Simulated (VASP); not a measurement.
# Run report: C, geometry relaxation (part 2 of 3)

The same run, continued: C (P6₃/mmc, 4 atoms in the cell); Kohn-Sham DFT of a periodic cell, LDA, VASP PAW LDA potentials, recommended, no spin polarisation (VASP 6.6.1); cutoff 350 eV, 9×9×2 k-mesh, Gaussian smearing of 0.02 eV. The structure derives from a Materials Project entry.

Geometry of the input (Å; fractional positions):
```
2.4423  0.0000  -0.0000
-1.2212  2.1151  -0.0000
0.0000  0.0000  6.4641
C  1.0000  0.0000  0.2500
C  0.0000  0.0000  0.7500
C  0.3333  0.6667  0.2500
C  0.6667  0.3333  0.7500
```

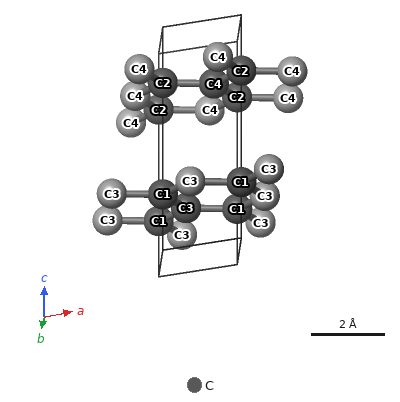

**Figure 1.** The input geometry (ball-and-stick view of the cell of the calculation, seen at an oblique angle; neighbours outside the cell are drawn fainter; atoms are numbered from 1 in the order of the input).

**Parts of OUTCAR, continued**
```
 Subroutine INISYM returns: Found 24 space group operations
 (whereof 12 operations are pure point group operations),
 and found     1 'primitive' translations

----------------------------------------------------------------------------------------

                                     Primitive cell

  volume of cell :      33.3925

  direct lattice vectors                    reciprocal lattice vectors
     2.442342526  0.000000000  0.000000000     0.409442979  0.236392014  0.000000000
    -1.221171263  2.115130672  0.000000000     0.000000000  0.472784028  0.000000000
     0.000000000  0.000000000  6.464063127     0.000000000  0.000000000  0.154701460

  length of vectors
     2.442342526  2.442342526  6.464063127     0.472784029  0.472784028  0.154701460

  position of ions in fractional coordinates (direct lattice)
     0.000000000  0.000000000  0.250000000
     0.000000000  0.000000000  0.750000000
     0.333333330  0.666666670  0.250000000
     0.666666670  0.333333330  0.750000000

  ion indices of the primitive-cell ions
   primitive index   ion index
                 1           1
                 2           2
                 3           3
                 4           4

----------------------------------------------------------------------------------------

 KPOINTS: Automatic mesh

Automatic generation of k-mesh.
 Grid dimensions read from file:
 generate k-points for:    9    9    2

 Generating k-lattice:

  Cartesian coordinates                     Fractional coordinates (reciprocal lattice)
     0.045493664  0.026265779  0.000000000     0.111111111  0.000000000  0.000000000
     0.000000000  0.052531559  0.000000000     0.000000000  0.111111111  0.000000000
     0.000000000  0.000000000  0.077350730     0.000000000  0.000000000  0.500000000

  Length of vectors
     0.052531559  0.052531559  0.077350730

  Shift w.r.t. Gamma in fractional coordinates (k-lattice)
     0.000000000  0.000000000  0.000000000

 Subroutine IBZKPT returns following result:
 ===========================================

 Found     24 irreducible k-points:

 Following reciprocal coordinates:
            Coordinates               Weight
  0.000000  0.000000  0.000000      1.000000
  0.111111  0.000000  0.000000      6.000000
  0.222222  0.000000  0.000000      6.000000
  0.333333  0.000000  0.000000      6.000000
  0.444444  0.000000  0.000000      6.000000
  0.111111  0.111111  0.000000      6.000000
  0.222222  0.111111  0.000000     12.000000
  0.333333  0.111111  0.000000     12.000000
  0.444444  0.111111  0.000000      6.000000
  0.222222  0.222222  0.000000      6.000000
  0.333333  0.222222  0.000000     12.000000
  0.333333  0.333333  0.000000      2.000000
  0.000000  0.000000  0.500000      1.000000
  0.111111  0.000000  0.500000      6.000000
  0.222222  0.000000  0.500000      6.000000
  0.333333  0.000000  0.500000      6.000000
  0.444444  0.000000  0.500000      6.000000
  0.111111  0.111111  0.500000      6.000000
  0.222222  0.111111  0.500000     12.000000
  0.333333  0.111111  0.500000     12.000000
  0.444444  0.111111  0.500000      6.000000
  0.222222  0.222222  0.500000      6.000000
  0.333333  0.222222  0.500000     12.000000
  0.333333  0.333333  0.500000      2.000000
   k-points           NKPTS =     24   k-points in BZ     NKDIM =     24   number of bands    NBANDS=     12
   number of dos      NEDOS =    301   number of ions     NIONS =      4
   total plane-waves  NPLWV =  10240
   dimension x,y,z NGX =    16 NGY =   16 NGZ =   40
   dimension x,y,z NGXF=    32 NGYF=   32 NGZF=   80
   ions per type =               4
   NGX,Y,Z   is equivalent  to a cutoff of  10.89, 10.89, 10.29 a.u.
   NGXF,Y,Z  is equivalent  to a cutoff of  21.78, 21.78, 20.57 a.u.
 SYSTEM =  unknown system
   PREC   = accura    normal or accurate (medium, high low for compatibility)
   ISTART =      0    job   : 0-new  1-cont  2-samecut
   ICHARG =      2    charge: 1-file 2-atom 10-const
   ISPIN  =      1    spin polarized calculation?
   LNONCOLLINEAR =      F non collinear calculations
   LSORBIT =      F    spin-orbit coupling
   LASPH  =      T    aspherical Exc in radial PAW
   ENCUT  =  350.0 eV  25.72 Ry    5.07 a.u.   3.73  3.73  9.86*2*pi/ulx,y,z
   NELM   =     60;   NELMIN=  2; NELMDL= -5     # of ELM steps
   EDIFF  = 0.1E-06   stopping-criterion for ELM
   LREAL  =      F    real-space projection
   EDIFFG = -.2E-02   stopping-criterion for IOM
   NSW    =     80    number of steps for IOM
   IBRION =      2    ionic relax: 0-MD 1-quasi-New 2-CG
   NFREE  =      1    steps in history (QN), initial steepest desc. (CG)
   ISIF   =      3    stress and relaxation
   ISYM   =      2    0-nonsym 1-usesym 2-fastsym
   POTIM  = 0.5000    time-step for ionic-motion
   TEBEG  =    0.0;   TEEND  =   0.0 temperature during run
   PSTRESS=    0.0 pullay stress
   NELECT =      16.0000    total number of electrons
   NUPDOWN=      -1.0000    fix difference up-down
   EMIN   =  10.00;   EMAX   =-10.00  energy-range for DOS
   EFERMI =   0.00;   METHOD = LEGACY
   ISMEAR =     0;   SIGMA  =   0.02  broadening in eV -4-tet -1-fermi 0-gaus
   EFERMI_NEDOS =   21; number of points for ismear=-14 and -15
   IALGO  =     38    algorithm
   IMIX   =      4    mixing-type and parameters
     AMIX     =   0.40;   BMIX     =  1.00
     AMIX_MAG =   1.60;   BMIX_MAG =  1.00
  volume/ion in A,a.u.               =       8.35        56.34
  Fermi-wavevector in a.u.,A,eV,Ry     =   1.281047  2.420828 22.328265  1.641081
  Thomas-Fermi vector in A             =   2.413439
   LORBIT       =      0    0 simple, 1 ext, 2 COOP (PROOUT), +10 PAW based schemes
   GGA     = CA    functional components
   LHFCALC =     F    Hartree Fock is set to
   AEXX    =    0.0000 exact exchange contribution
   IVDW    =     0    specifies the selected vdW correction
   LEPSILON=     F    determine dielectric tensor
   LRPA    =     F    only Hartree local field effects (RPA)
 conjugate gradient relaxation of ions
 non-spin polarized calculation
 Gauss-broadening in eV      SIGMA  =   0.02
  energy-cutoff  :      350.00
  volume of cell :       33.39
 maximum number of plane-waves:       512
 NGX is ok and might be reduce to    16
   NGX =  7   NGY =  7   NGZ = 19

--------------------------------------- Ionic step        1  -------------------------------------------

 number of electron      15.9999997 magnetization

 Free energy of the ion-electron system (eV)
  ---------------------------------------------------
  ext. energy  EPLUGINS =         0.00000000
  ---------------------------------------------------
  free energy    TOTEN  =       -40.52485283 eV

  energy without entropy =      -40.52443659  energy(sigma->0) =      -40.52464471

------------------------ aborting loop because EDIFF is reached ----------------------------------------

  FORCE on cell =-STRESS in cart. coord.  units (eV):
  Direction    XX          YY          ZZ          XY          YZ          ZX
  --------------------------------------------------------------------------------------
  -------------------------------------------------------------------------------------
  Total       -0.6203459     -0.6203459     -1.5091332     -0.0000000     -0.0000000      0.0000000
  in kB      -29.7642621    -29.7642622    -72.4083724     -0.0000000     -0.0000000      0.0000000
  external PRESSURE =     -43.9789656 kB  Pullay stress =       0.0000000 kB

 VOLUME and BASIS-vectors are now :
 -----------------------------------------------------------------------------
  energy-cutoff  :      350.00
  volume of cell :       33.39
      direct lattice vectors                 reciprocal lattice vectors
     2.442342526  0.000000000  0.000000000     0.409442979  0.236392014  0.000000000
    -1.221171263  2.115130672  0.000000000     0.000000000  0.472784028  0.000000000
     0.000000000  0.000000000  6.464063127     0.000000000  0.000000000  0.154701460

 POSITION                                       TOTAL-FORCE (eV/Angst)
 -----------------------------------------------------------------------------------
      0.00000      0.00000      1.61602         0.000000      0.000000     -0.000000
      0.00000      0.00000      4.84805        -0.000000      0.000000     -0.000000
     -0.00000      1.41009      1.61602         0.000000      0.000000     -0.000000
      1.22117      0.70504      4.84805        -0.000000     -0.000000      0.000000
 -----------------------------------------------------------------------------------
    total drift:                               -0.000000     -0.000000      0.000000

  FREE ENERGIE OF THE ION-ELECTRON SYSTEM (eV)
  ---------------------------------------------------
  free  energy   TOTEN  =       -40.5248528300 eV

  energy  without entropy=      -40.5244365901  energy(sigma->0) =      -40.52464471

--------------------------------------- Ionic step        2  -------------------------------------------

 number of electron      15.9999995 magnetization

------------------------ aborting loop because EDIFF is reached ----------------------------------------

  FORCE on cell =-STRESS in cart. coord.  units (eV):
  Direction    XX          YY          ZZ          XY          YZ          ZX
  --------------------------------------------------------------------------------------
  -------------------------------------------------------------------------------------
  Total        1.7009619      1.7009619     -1.0151423      0.0000000      0.0000000      0.0000000
  in kB       84.3832621     84.3832621    -50.3603400      0.0000000      0.0000000      0.0000000
  external PRESSURE =      39.4687281 kB  Pullay stress =       0.0000000 kB

 VOLUME and BASIS-vectors are now :
 -----------------------------------------------------------------------------
  energy-cutoff  :      350.00
  volume of cell :       32.30
      direct lattice vectors                 reciprocal lattice vectors
     2.424069449 -0.000000000  0.000000000     0.412529435  0.238173980  0.000000000
    -1.212034724  2.099305724  0.000000000     0.000000000  0.476347961  0.000000000
     0.000000000 -0.000000000  6.346409760    -0.000000000 -0.000000000  0.157569403

 POSITION                                       TOTAL-FORCE (eV/Angst)
 -----------------------------------------------------------------------------------
      0.00000     -0.00000      1.58660         0.000000      0.000000     -0.000000
      2.42407     -0.00000      4.75981        -0.000000     -0.000000     -0.000000
     -0.00000      1.39954      1.58660         0.000000     -0.000000     -0.000000
      1.21203      0.69977      4.75981         0.000000     -0.000000      0.000000
 -----------------------------------------------------------------------------------
    total drift:                                0.000000     -0.000000      0.000000

  FREE ENERGIE OF THE ION-ELECTRON SYSTEM (eV)
  ---------------------------------------------------
  free  energy   TOTEN  =       -40.5399595541 eV

  energy  without entropy=      -40.5396216691  energy(sigma->0) =      -40.53979061

--------------------------------------- Ionic step        3  -------------------------------------------

 number of electron      15.9999995 magnetization

------------------------ aborting loop because EDIFF is reached ----------------------------------------

  FORCE on cell =-STRESS in cart. coord.  units (eV):
  Direction    XX          YY          ZZ          XY          YZ          ZX
  --------------------------------------------------------------------------------------
  -------------------------------------------------------------------------------------
  Total        1.3351462      1.3351462     -1.0910817      0.0000000      0.0000000      0.0000000
  in kB       65.8903310     65.8903310    -53.8455932      0.0000000      0.0000000      0.0000000
  external PRESSURE =      25.9783562 kB  Pullay stress =       0.0000000 kB

 VOLUME and BASIS-vectors are now :
 -----------------------------------------------------------------------------
  energy-cutoff  :      350.00
  volume of cell :       32.47
      direct lattice vectors                 reciprocal lattice vectors
     2.426912336 -0.000000000  0.000000000     0.412046198  0.237894983  0.000000000
    -1.213456168  2.101767736  0.000000000     0.000000000  0.475789966  0.000000000
     0.000000000 -0.000000000  6.364714023    -0.000000000 -0.000000000  0.157116250

 POSITION                                       TOTAL-FORCE (eV/Angst)
 -----------------------------------------------------------------------------------
     -1.21346      2.10177      1.59118        -0.000000      0.000000      0.000000
     -0.00000      0.00000      4.77354         0.000000      0.000000      0.000000
     -0.00000      1.40118      1.59118        -0.000000     -0.000000     -0.000000
      1.21346      0.70059      4.77354         0.000000      0.000000      0.000000
 -----------------------------------------------------------------------------------
    total drift:                               -0.000000      0.000000      0.000000

  FREE ENERGIE OF THE ION-ELECTRON SYSTEM (eV)
  ---------------------------------------------------
  free  energy   TOTEN  =       -40.5404848684 eV

  energy  without entropy=      -40.5401370681  energy(sigma->0) =      -40.54031097

[... ionic steps 4 to 16 ...]

--------------------------------------- Ionic step       17  -------------------------------------------

 number of electron      16.0000001 magnetization

------------------------ aborting loop because EDIFF is reached ----------------------------------------

  FORCE on cell =-STRESS in cart. coord.  units (eV):
  Direction    XX          YY          ZZ          XY          YZ          ZX
  --------------------------------------------------------------------------------------
  -------------------------------------------------------------------------------------
  Total       -0.0130298     -0.0130298      0.0073023     -0.0000000      0.0000000      0.0000000
  in kB       -0.6665798     -0.6665798      0.3735731     -0.0000000      0.0000000      0.0000000
  external PRESSURE =      -0.3198622 kB  Pullay stress =       0.0000000 kB

 VOLUME and BASIS-vectors are now :
 -----------------------------------------------------------------------------
  energy-cutoff  :      350.00
  volume of cell :       31.32
      direct lattice vectors                 reciprocal lattice vectors
     2.438749230 -0.000000000  0.000000000     0.410046260  0.236740318  0.000000000
    -1.219374615  2.112018787  0.000000000     0.000000000  0.473480637  0.000000000
     0.000000000 -0.000000000  6.080374341    -0.000000000 -0.000000000  0.164463558

 POSITION                                       TOTAL-FORCE (eV/Angst)
 -----------------------------------------------------------------------------------
      0.00000     -0.00000      1.52009        -0.000000     -0.000000     -0.000000
     -0.00000      0.00000      4.56028         0.000000      0.000000     -0.000000
     -0.00000      1.40801      1.52009         0.000000     -0.000000      0.000000
      1.21937      0.70401      4.56028        -0.000000      0.000000      0.000000
 -----------------------------------------------------------------------------------
    total drift:                               -0.000000     -0.000000      0.000000
```

(Continued in part 3 of 3.)

The LDA cell relaxation behind this (4 atoms in its input) took 15 s of wall time on one MPI rank of Intel Xeon 6975P-C (Granite Rapids). The command was `mpirun -np 1 vasp_std > vasp.out`. The host was shared, so the time is rough.

A closer look at the VASP input:

There is a fault in the input of the VASP run above. ENCUT = 350 eV lies below the default cutoff (ENMAX) of the C potential. An incomplete basis shows most in the stress, where it acts as a false pressure (Pulay stress), and so also in a relaxed cell. The usual choice for stresses is about 1.3 times the largest ENMAX.

The run was repeated with this line in the INCAR, all else as before:

```
ENCUT = 520
```

|  | first run | second run |
| --- | --- | --- |
| relaxed volume per atom (Å³) | 7.83 | 8.57 |
| relaxed length of the third cell vector (Å) | 6.081 | 6.605 |

With the change the relaxed volume per atom grows by 0.74 Å³ (9.5 %). As far as this setting goes, the second run's values are the better ones. The other settings and the input cell are as before, and weren't tested. The table's cell vectors are those of the input file, which needn't be the axes named or drawn above.

Both runs used VASP 6.6.1, the later one in a build with local bug fixes that don't change this comparison. The second took 13 s on one core of an Intel Xeon 6975P-C, on a shared host.
